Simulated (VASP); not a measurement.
## Geometry relaxation, with input and output: Ga$_{3}$BAs$_{4}$ (part 1 of 6)

- system: Ga$_{3}$BAs$_{4}$ (8 atoms in the cell)
- method: Kohn-Sham DFT of a periodic cell, PBEsol, VASP PAW PBE potentials, recommended, no spin polarisation (VASP 6.6.1)

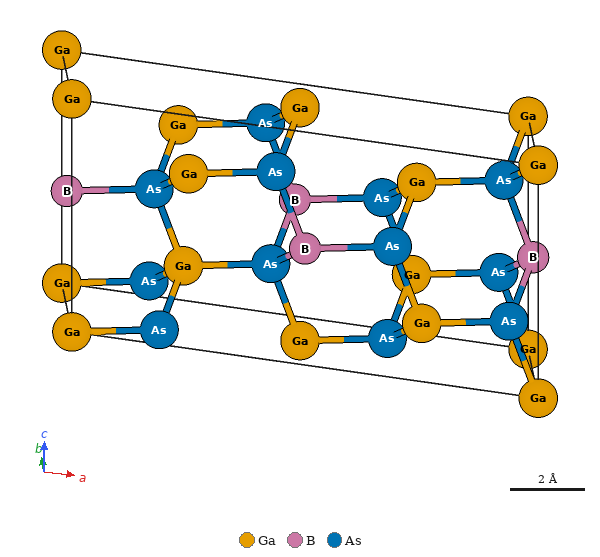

Fig. 1: The input geometry (ball-and-stick view of the cell 2 times as large as that of the calculation, set on its symmetry axes, seen at an oblique angle). An atom can appear more than once, as a periodic image.

Summary

```csv
quantity,value
outcome,converged
space group (tolerance 0.01 Å),Cm (8)
electrons treated,62
free energy,−39.1520 eV
gap on the k-point mesh,0.44 eV
pressure,−0.01 GPa
final volume,143.63 Å³
largest force (length of the vector) at the end,0.007 eV/Å
final cell,"a = 3.687 Å, b = 6.420 Å, c = 6.428 Å, α = 99.39°, β = 90.00°, γ = 106.69°"
hardware,"2 threads of Intel Xeon (Emerald Rapids), 360 GiB of memory available, shared host"
wall time,12 min (CPU time 24 min)
peak memory,0.21 GiB
```

Notes

The volume changed by more than 5 % on the plane waves of the start, so the result carries a basis error; a second relaxation from the end is advised.

INCAR
```
SYSTEM = Ga3BAs4
  ALGO = Fast
  EDIFF = 1E-6
  EDIFFG = -0.01
  ENCUT = 200
  GGA = PS
  IBRION = 2
  ISIF = 3
  ISMEAR = 0
  KPAR = 2
  LASPH = .True.
  LCHARG = .False.
  LREAL = .False.
  LWAVE = .False.
  NELM = 60
  NSW = 40
  PREC = Accurate
  SIGMA = 0.02
```

KPOINTS
```
k-points
0
Gamma
  7 7 4
  0 0 0
```

POSCAR
```
Ga3BAs4
1.0
    0.0000000000      2.7534432900     -2.7534432900
   -2.7534432900     -5.5068865800     -2.7534432900
   -5.5068865800      2.7534432900      2.7534432900
Ga B As
3 1 4
Direct
    0.7500000000      0.5000000000      0.2500000000
    0.0000000000      0.0000000000      0.0000000000
    0.2500000000      0.5000000000      0.7500000000
    0.5000000000      0.0000000000      0.5000000000
    0.9375000000      0.8750000000      0.3125000000
    0.1875000000      0.3750000000      0.0625000000
    0.4375000000      0.8750000000      0.8125000000
    0.6875000000      0.3750000000      0.5625000000
```

Command:
```bash
cat potpaw_PBE.64/Ga_d/POTCAR potpaw_PBE.64/B/POTCAR potpaw_PBE.64/As/POTCAR > POTCAR
mpirun -np 2 vasp_std > vasp.out
```

OSZICAR
```
N       E                     dE             d eps       ncg     rms          rms(c)
DAV:   1     0.291632096338E+03    0.29163E+03   -0.17939E+04  4716   0.112E+03
DAV:   2    -0.549208706755E+01   -0.29712E+03   -0.28697E+03  5031   0.292E+02
DAV:   3    -0.359646364993E+02   -0.30473E+02   -0.29601E+02  5211   0.870E+01
DAV:   4    -0.370885885768E+02   -0.11240E+01   -0.11164E+01  5838   0.170E+01
DAV:   5    -0.371117381476E+02   -0.23150E-01   -0.23112E-01  5202   0.206E+00    0.662E+00
RMM:   6    -0.363409780809E+02    0.77076E+00   -0.16236E+00  5233   0.821E+00    0.370E+00
RMM:   7    -0.362154568219E+02    0.12552E+00   -0.85438E-01  5274   0.463E+00    0.101E+00
RMM:   8    -0.362031501179E+02    0.12307E-01   -0.93908E-02  5376   0.182E+00    0.243E-01
RMM:   9    -0.362038299997E+02   -0.67988E-03   -0.11888E-02  5482   0.574E-01    0.104E-01
RMM:  10    -0.362040436394E+02   -0.21364E-03   -0.25166E-03  5383   0.300E-01    0.421E-02
RMM:  11    -0.362040901873E+02   -0.46548E-04   -0.79374E-04  5780   0.146E-01    0.199E-02
RMM:  12    -0.362041081156E+02   -0.17928E-04   -0.35825E-04  5961   0.785E-02    0.122E-02
RMM:  13    -0.362041046315E+02    0.34840E-05   -0.68654E-05  5279   0.368E-02    0.364E-03
RMM:  14    -0.362041073572E+02   -0.27257E-05   -0.31940E-05  4656   0.197E-02    0.286E-03
RMM:  15    -0.362041079218E+02   -0.56452E-06   -0.94946E-06  3517   0.146E-02
   1 F= -.36204108E+02 E0= -.36204108E+02  d E =-.362041E+02
       N       E                     dE             d eps       ncg     rms          rms(c)
DAV:   1    -0.192311858083E+03   -0.15611E+03   -0.14931E+03  6420   0.324E+02    0.110E+02
RMM:   2     0.359623057066E+02    0.22827E+03   -0.99870E+02  7446   0.580E+02    0.220E+01
RMM:   3     0.960299428323E+02    0.60068E+02   -0.12727E+02  7740   0.204E+02    0.255E+01
RMM:   4     0.108562461587E+03    0.12533E+02   -0.83988E+01  7296   0.114E+02    0.248E+01
RMM:   5     0.136008078852E+03    0.27446E+02   -0.67072E+01  7264   0.918E+01    0.866E+00
RMM:   6     0.131351125381E+03   -0.46570E+01   -0.88643E+01  7440   0.550E+01    0.440E+00
RMM:   7     0.128475328128E+03   -0.28758E+01   -0.34197E+01  7873   0.347E+01    0.485E+00
RMM:   8     0.120839674416E+03   -0.76357E+01   -0.40908E+01  7137   0.351E+01    0.879E+00
RMM:   9     0.128327289230E+03    0.74876E+01   -0.20650E+01  6846   0.403E+01    0.386E+00
RMM:  10     0.127906450666E+03   -0.42084E+00   -0.92689E+00  7444   0.236E+01    0.301E+00
RMM:  11     0.127658596343E+03   -0.24785E+00   -0.39076E+00  7922   0.153E+01    0.261E+00
RMM:  12     0.127252895848E+03   -0.40570E+00   -0.30156E+00  7813   0.120E+01    0.267E+00
RMM:  13     0.127102353010E+03   -0.15054E+00   -0.15286E+00  8007   0.975E+00    0.270E+00
RMM:  14     0.126414349207E+03   -0.68800E+00   -0.27071E+00  7487   0.114E+01    0.321E+00
RMM:  15     0.127300809222E+03    0.88646E+00   -0.28931E+00  7403   0.162E+01    0.225E+00
RMM:  16     0.126503066506E+03   -0.79774E+00   -0.62526E+00  7737   0.126E+01    0.470E+00
RMM:  17     0.126039367450E+03   -0.46370E+00   -0.43185E+00  8001   0.100E+01    0.637E+00
RMM:  18     0.125373751615E+03   -0.66562E+00   -0.44814E+00  7805   0.930E+00    0.805E+00
RMM:  19     0.125538949734E+03    0.16520E+00   -0.19673E+00  7665   0.770E+00    0.848E+00
RMM:  20     0.125737703212E+03    0.19875E+00   -0.17741E+00  7839   0.666E+00    0.879E+00
RMM:  21     0.124539930664E+03   -0.11978E+01   -0.18183E+00  7632   0.772E+00    0.979E+00
RMM:  22     0.127024164951E+03    0.24842E+01   -0.66407E-01  7884   0.892E+00    0.842E+00
RMM:  23     0.129163239795E+03    0.21391E+01   -0.13844E+00  7977   0.116E+01    0.723E+00
RMM:  24     0.129830820012E+03    0.66758E+00   -0.11419E+00  7781   0.959E+00    0.678E+00
RMM:  25     0.129756386630E+03   -0.74433E-01   -0.68006E-01  8038   0.690E+00    0.671E+00
RMM:  26     0.129891928260E+03    0.13554E+00   -0.63567E-01  7731   0.644E+00    0.663E+00
RMM:  27     0.129720788380E+03   -0.17114E+00   -0.46895E-01  7881   0.496E+00    0.655E+00
RMM:  28     0.129692273821E+03   -0.28515E-01   -0.27315E-01  7639   0.498E+00    0.630E+00
RMM:  29     0.130437405641E+03    0.74513E+00   -0.37037E-01  8083   0.631E+00    0.554E+00
RMM:  30     0.130585893849E+03    0.14849E+00   -0.41321E-01  7686   0.450E+00    0.536E+00
RMM:  31     0.130457746946E+03   -0.12815E+00   -0.21867E-01  7983   0.359E+00    0.539E+00
RMM:  32     0.130496459006E+03    0.38712E-01   -0.18654E-01  7858   0.311E+00    0.536E+00
RMM:  33     0.130554436194E+03    0.57977E-01   -0.35115E-01  7767   0.345E+00    0.529E+00
RMM:  34     0.130551404780E+03   -0.30314E-02   -0.21388E-01  8044   0.295E+00    0.526E+00
RMM:  35     0.130581919067E+03    0.30514E-01   -0.21396E-01  7751   0.258E+00    0.518E+00
RMM:  36     0.130615509040E+03    0.33590E-01   -0.17834E-01  7867   0.242E+00    0.514E+00
RMM:  37     0.130631916549E+03    0.16408E-01   -0.19828E-01  7776   0.242E+00    0.503E+00
RMM:  38     0.130322420235E+03   -0.30950E+00   -0.23467E-01  7871   0.276E+00    0.524E+00
RMM:  39     0.130337821824E+03    0.15402E-01   -0.16982E-01  7907   0.214E+00    0.521E+00
RMM:  40     0.130310196545E+03   -0.27625E-01   -0.16238E-01  8032   0.185E+00    0.524E+00
RMM:  41     0.130319049975E+03    0.88534E-02   -0.14308E-01  7755   0.176E+00    0.519E+00
RMM:  42     0.130993601575E+03    0.67455E+00   -0.30478E-01  8154   0.426E+00    0.449E+00
RMM:  43     0.131129971332E+03    0.13637E+00   -0.21788E-01  8138   0.281E+00    0.421E+00
RMM:  44     0.131256283344E+03    0.12631E+00   -0.13438E-01  8127   0.246E+00    0.401E+00
RMM:  45     0.131344547804E+03    0.88264E-01   -0.15687E-01  7945   0.220E+00    0.384E+00
RMM:  46     0.131475806058E+03    0.13126E+00   -0.12031E-01  8139   0.231E+00    0.360E+00
RMM:  47     0.131906853191E+03    0.43105E+00   -0.43104E-01  8094   0.480E+00    0.274E+00
RMM:  48     0.132130071889E+03    0.22322E+00   -0.45448E-01  8114   0.455E+00    0.211E+00
RMM:  49     0.132164494692E+03    0.34423E-01   -0.22520E-01  8152   0.308E+00    0.196E+00
RMM:  50     0.132218720949E+03    0.54226E-01   -0.27168E-01  8122   0.311E+00    0.173E+00
RMM:  51     0.132235174743E+03    0.16454E-01   -0.20548E-01  8069   0.266E+00    0.159E+00
RMM:  52     0.132199421317E+03   -0.35753E-01   -0.13861E-01  7870   0.223E+00    0.167E+00
RMM:  53     0.132191132201E+03   -0.82891E-02   -0.11869E-01  8106   0.179E+00    0.166E+00
RMM:  54     0.132204678757E+03    0.13547E-01   -0.11039E-01  7690   0.179E+00    0.156E+00
RMM:  55     0.132221021582E+03    0.16343E-01   -0.11782E-01  8007   0.184E+00    0.143E+00
RMM:  56     0.132243381633E+03    0.22360E-01   -0.15147E-01  8143   0.217E+00    0.122E+00
RMM:  57     0.132269494409E+03    0.26113E-01   -0.18979E-01  8153   0.277E+00    0.991E-01
RMM:  58     0.132259857566E+03   -0.96368E-02   -0.15463E-01  8028   0.208E+00    0.999E-01
RMM:  59     0.132249277396E+03   -0.10580E-01   -0.11223E-01  8091   0.172E+00    0.101E+00
RMM:  60     0.132243602139E+03   -0.56753E-02   -0.19717E-01  8122   0.241E+00
   2 F= 0.13224360E+03 E0= 0.13224378E+03  d E =0.168448E+03
       N       E                     dE             d eps       ncg     rms          rms(c)
DAV:   1    -0.224250399823E+03   -0.35650E+03   -0.38350E+03  8037   0.509E+02    0.593E+01
RMM:   2    -0.673144773161E+02    0.15694E+03   -0.31266E+02  5789   0.114E+02    0.330E+01
RMM:   3    -0.401086628101E+02    0.27206E+02   -0.24054E+02  5299   0.949E+01    0.918E+00
RMM:   4    -0.378928711888E+02    0.22158E+01   -0.24042E+01  5750   0.291E+01    0.598E+00
RMM:   5    -0.375577141891E+02    0.33516E+00   -0.69325E+00  6092   0.147E+01    0.110E+00
RMM:   6    -0.377102016814E+02   -0.15249E+00   -0.19095E+00  5900   0.684E+00    0.110E+00
RMM:   7    -0.377295472708E+02   -0.19346E-01   -0.52221E-01  6084   0.337E+00    0.441E-01
RMM:   8    -0.377452706605E+02   -0.15723E-01   -0.19575E-01  6572   0.164E+00    0.125E-01
RMM:   9    -0.377562015464E+02   -0.10931E-01   -0.72819E-02  6692   0.653E-01    0.791E-02
RMM:  10    -0.377853727661E+02   -0.29171E-01   -0.28888E-01  6537   0.347E-01    0.581E-02
RMM:  11    -0.377971346146E+02   -0.11762E-01   -0.10389E-01  5880   0.217E-01    0.411E-02
RMM:  12    -0.378000657470E+02   -0.29311E-02   -0.25865E-02  5648   0.186E-01    0.167E-02
RMM:  13    -0.378011845108E+02   -0.11188E-02   -0.11136E-02  5896   0.102E-01    0.942E-03
RMM:  14    -0.378018589690E+02   -0.67446E-03   -0.65865E-03  5641   0.624E-02    0.880E-03
RMM:  15    -0.378021885097E+02   -0.32954E-03   -0.32600E-03  4815   0.428E-02    0.650E-03
RMM:  16    -0.378024049107E+02   -0.21640E-03   -0.21431E-03  4166   0.305E-02    0.469E-03
RMM:  17    -0.378025295233E+02   -0.12461E-03   -0.12144E-03  3577   0.225E-02    0.504E-03
RMM:  18    -0.378026172202E+02   -0.87697E-04   -0.85708E-04  3317   0.166E-02    0.541E-03
RMM:  19    -0.378026757747E+02   -0.58555E-04   -0.54103E-04  3574   0.159E-02    0.104E-02
RMM:  20    -0.378027093617E+02   -0.33587E-04   -0.39852E-04  4758   0.220E-02    0.292E-03
RMM:  21    -0.378027370126E+02   -0.27651E-04   -0.27537E-04  3892   0.144E-02    0.137E-03
RMM:  22    -0.378027574748E+02   -0.20462E-04   -0.20111E-04  2967   0.940E-03    0.184E-03
RMM:  23    -0.378027726650E+02   -0.15190E-04   -0.14809E-04  2347   0.685E-03    0.158E-03
RMM:  24    -0.378028705313E+02   -0.97866E-04   -0.14466E-04  2429   0.599E-03    0.514E-03
RMM:  25    -0.378029261332E+02   -0.55602E-04   -0.43551E-04  1904   0.561E-03    0.645E-03
RMM:  26    -0.378029625004E+02   -0.36367E-04   -0.34413E-04  1632   0.494E-03    0.710E-03
RMM:  27    -0.378029922491E+02   -0.29749E-04   -0.28648E-04  1415   0.448E-03    0.759E-03
RMM:  28    -0.378030160287E+02   -0.23780E-04   -0.23060E-04  1238   0.412E-03    0.793E-03
RMM:  29    -0.378030338821E+02   -0.17853E-04   -0.17390E-04  1091   0.391E-03    0.817E-03
RMM:  30    -0.378030490797E+02   -0.15198E-04   -0.14831E-04  1157   0.372E-03    0.839E-03
RMM:  31    -0.378030604835E+02   -0.11404E-04   -0.11070E-04  1207   0.365E-03    0.867E-03
RMM:  32    -0.378030703953E+02   -0.99117E-05   -0.97828E-05  1457   0.353E-03    0.852E-03
RMM:  33    -0.378030781960E+02   -0.78008E-05   -0.75971E-05  1498   0.362E-03    0.873E-03
RMM:  34    -0.378030853044E+02   -0.71084E-05   -0.69886E-05  1369   0.333E-03    0.874E-03
RMM:  35    -0.378030912983E+02   -0.59939E-05   -0.57213E-05  1384   0.338E-03    0.905E-03
RMM:  36    -0.378030968761E+02   -0.55778E-05   -0.54503E-05  1354   0.326E-03    0.919E-03
RMM:  37    -0.378031017833E+02   -0.49072E-05   -0.47783E-05  1302   0.314E-03    0.930E-03
RMM:  38    -0.378031066048E+02   -0.48216E-05   -0.46916E-05  1412   0.314E-03    0.941E-03
RMM:  39    -0.378031109517E+02   -0.43468E-05   -0.43530E-05  1087   0.289E-03    0.939E-03
RMM:  40    -0.378031154185E+02   -0.44668E-05   -0.43848E-05   886   0.273E-03    0.946E-03
RMM:  41    -0.378031197094E+02   -0.42909E-05   -0.42311E-05   886   0.272E-03    0.951E-03
RMM:  42    -0.378031239333E+02   -0.42239E-05   -0.43370E-05  1016   0.279E-03    0.953E-03
RMM:  43    -0.378031282584E+02   -0.43251E-05   -0.43088E-05  1174   0.284E-03    0.958E-03
RMM:  44    -0.378031327935E+02   -0.45351E-05   -0.44771E-05  1181   0.282E-03    0.961E-03
RMM:  45    -0.378031374516E+02   -0.46581E-05   -0.45331E-05   956   0.268E-03    0.964E-03
RMM:  46    -0.378031429907E+02   -0.55391E-05   -0.49138E-05   917   0.264E-03    0.969E-03
RMM:  47    -0.378033205028E+02   -0.17751E-03   -0.12966E-04  1059   0.268E-03    0.111E-02
RMM:  48    -0.378035536110E+02   -0.23311E-03   -0.97260E-04  1132   0.346E-03    0.145E-02
RMM:  49    -0.378036156565E+02   -0.62046E-04   -0.51016E-04  1084   0.343E-03    0.155E-02
RMM:  50    -0.378036611408E+02   -0.45484E-04   -0.43069E-04  1054   0.329E-03    0.160E-02
RMM:  51    -0.378036891102E+02   -0.27969E-04   -0.25364E-04  1047   0.310E-03    0.165E-02
RMM:  52    -0.378037102557E+02   -0.21146E-04   -0.19891E-04   951   0.297E-03    0.169E-02
RMM:  53    -0.378037252845E+02   -0.15029E-04   -0.14291E-04   930   0.283E-03    0.171E-02
RMM:  54    -0.378037374279E+02   -0.12143E-04   -0.11712E-04  1389   0.296E-03    0.173E-02
RMM:  55    -0.378037478081E+02   -0.10380E-04   -0.99320E-05  1484   0.291E-03    0.175E-02
RMM:  56    -0.378037570511E+02   -0.92429E-05   -0.90041E-05  1141   0.275E-03    0.177E-02
RMM:  57    -0.378037657167E+02   -0.86657E-05   -0.85391E-05  1300   0.278E-03    0.179E-02
RMM:  58    -0.378037742207E+02   -0.85040E-05   -0.83811E-05  1094   0.271E-03    0.181E-02
RMM:  59    -0.378037826871E+02   -0.84664E-05   -0.84072E-05  1059   0.264E-03    0.182E-02
RMM:  60    -0.378037917805E+02   -0.90934E-05   -0.86064E-05  1993   0.294E-03
   3 F= -.37803792E+02 E0= -.37803734E+02  d E =-.159968E+01
       N       E                     dE             d eps       ncg     rms          rms(c)
DAV:   1    -0.382099013642E+02   -0.40612E+00   -0.43496E+00  6183   0.205E+01    0.249E+00
RMM:   2    -0.380761375188E+02    0.13376E+00   -0.37362E-01  5465   0.413E+00    0.120E+00
RMM:   3    -0.380392053457E+02    0.36932E-01   -0.10733E-01  5247   0.226E+00    0.217E-01
RMM:   4    -0.380364405843E+02    0.27648E-02   -0.16921E-02  5425   0.772E-01    0.552E-02
RMM:   5    -0.380366618756E+02   -0.22129E-03   -0.43512E-03  6570   0.349E-01    0.524E-02
RMM:   6    -0.380366873425E+02   -0.25467E-04   -0.57725E-04  5994   0.109E-01    0.390E-02
RMM:   7    -0.380366928900E+02   -0.55475E-05   -0.19906E-04  5345   0.783E-02    0.183E-02
RMM:   8    -0.380366931923E+02   -0.30232E-06   -0.56149E-05  5307   0.376E-02    0.520E-03
RMM:   9    -0.380366954275E+02   -0.22351E-05   -0.24309E-05  4875   0.192E-02    0.123E-03
RMM:  10    -0.380366960158E+02   -0.58836E-06   -0.62466E-06  2960   0.104E-02
   4 F= -.38036696E+02 E0= -.38036696E+02  d E =-.183259E+01
       N       E                     dE             d eps       ncg     rms          rms(c)
DAV:   1    -0.380686109964E+02   -0.31916E-01   -0.42391E-01  6122   0.805E+00    0.961E-01
RMM:   2    -0.380472926282E+02    0.21318E-01   -0.49210E-02  5451   0.164E+00    0.456E-01
RMM:   3    -0.380417616733E+02    0.55310E-02   -0.14199E-02  5247   0.874E-01    0.870E-02
RMM:   4    -0.380412695670E+02    0.49211E-03   -0.21338E-03  5411   0.291E-01    0.194E-02
RMM:   5    -0.380412903411E+02   -0.20774E-04   -0.46936E-04  6403   0.128E-01    0.154E-02
RMM:   6    -0.380412935709E+02   -0.32297E-05   -0.70884E-05  5749   0.429E-02    0.125E-02
RMM:   7    -0.380412943627E+02   -0.79179E-06   -0.16858E-05  4664   0.279E-02    0.710E-03
RMM:   8    -0.380412942237E+02    0.13898E-06   -0.44576E-06  3356   0.132E-02
   5 F= -.38041294E+02 E0= -.38041294E+02  d E =-.183719E+01
       N       E                     dE             d eps       ncg     rms          rms(c)
DAV:   1    -0.387564758155E+02   -0.71518E+00   -0.27810E+01  4470   0.231E+01    0.255E+00
RMM:   2    -0.388811225228E+02   -0.12465E+00   -0.21692E+00  5316   0.722E+00    0.836E-01
RMM:   3    -0.389074646807E+02   -0.26342E-01   -0.41442E-01  6028   0.289E+00    0.707E-01
RMM:   4    -0.389085164929E+02   -0.10518E-02   -0.39707E-02  6419   0.101E+00    0.399E-01
RMM:   5    -0.389080739045E+02    0.44259E-03   -0.96356E-03  6256   0.437E-01    0.152E-01
RMM:   6    -0.389079701870E+02    0.10372E-03   -0.25020E-03  5955   0.208E-01    0.359E-02
RMM:   7    -0.389080454882E+02   -0.75301E-04   -0.10889E-03  6260   0.102E-01    0.407E-02
RMM:   8    -0.389080404209E+02    0.50674E-05   -0.23112E-04  5432   0.494E-02    0.907E-03
RMM:   9    -0.389080482096E+02   -0.77887E-05   -0.97107E-05  4563   0.250E-02    0.424E-03
RMM:  10    -0.389080508641E+02   -0.26545E-05   -0.32737E-05  3831   0.151E-02    0.238E-03
```

(Continued in part 2 of 6.)

Follow-up:

There is a fault in the input of the VASP run above. ENCUT = 200 eV lies below the default cutoff (ENMAX) of the B potential. An incomplete basis shows most in the stress, where it acts as a false pressure (Pulay stress), and so also in a relaxed cell. The usual choice for stresses is about 1.3 times the largest ENMAX.

The run was repeated with this line in the INCAR, all else as before:

```
ENCUT = 420
```

|  | first run | second run |
| --- | --- | --- |
| relaxed volume per atom (Å³) | 17.95 | 20.15 |
| relaxed length of the first cell vector (Å) | 3.687 | 3.832 |
| relaxed length of the second cell vector (Å) | 6.420 | 6.658 |
| relaxed length of the third cell vector (Å) | 6.428 | 6.691 |
| gap on the k mesh (eV) | 0.44 | 0.34 |

With the change the relaxed volume per atom grows by 2.20 Å³ (12 %) and the gap falls by 0.10 eV. As far as this setting goes, the second run's values are the better ones. The other settings and the input cell are as before, and weren't tested.

Both runs used VASP 6.6.1, the later one in a build with local bug fixes that don't change this comparison. The second took 55 min on one core of an Intel Xeon Platinum 8375C, on a shared host.
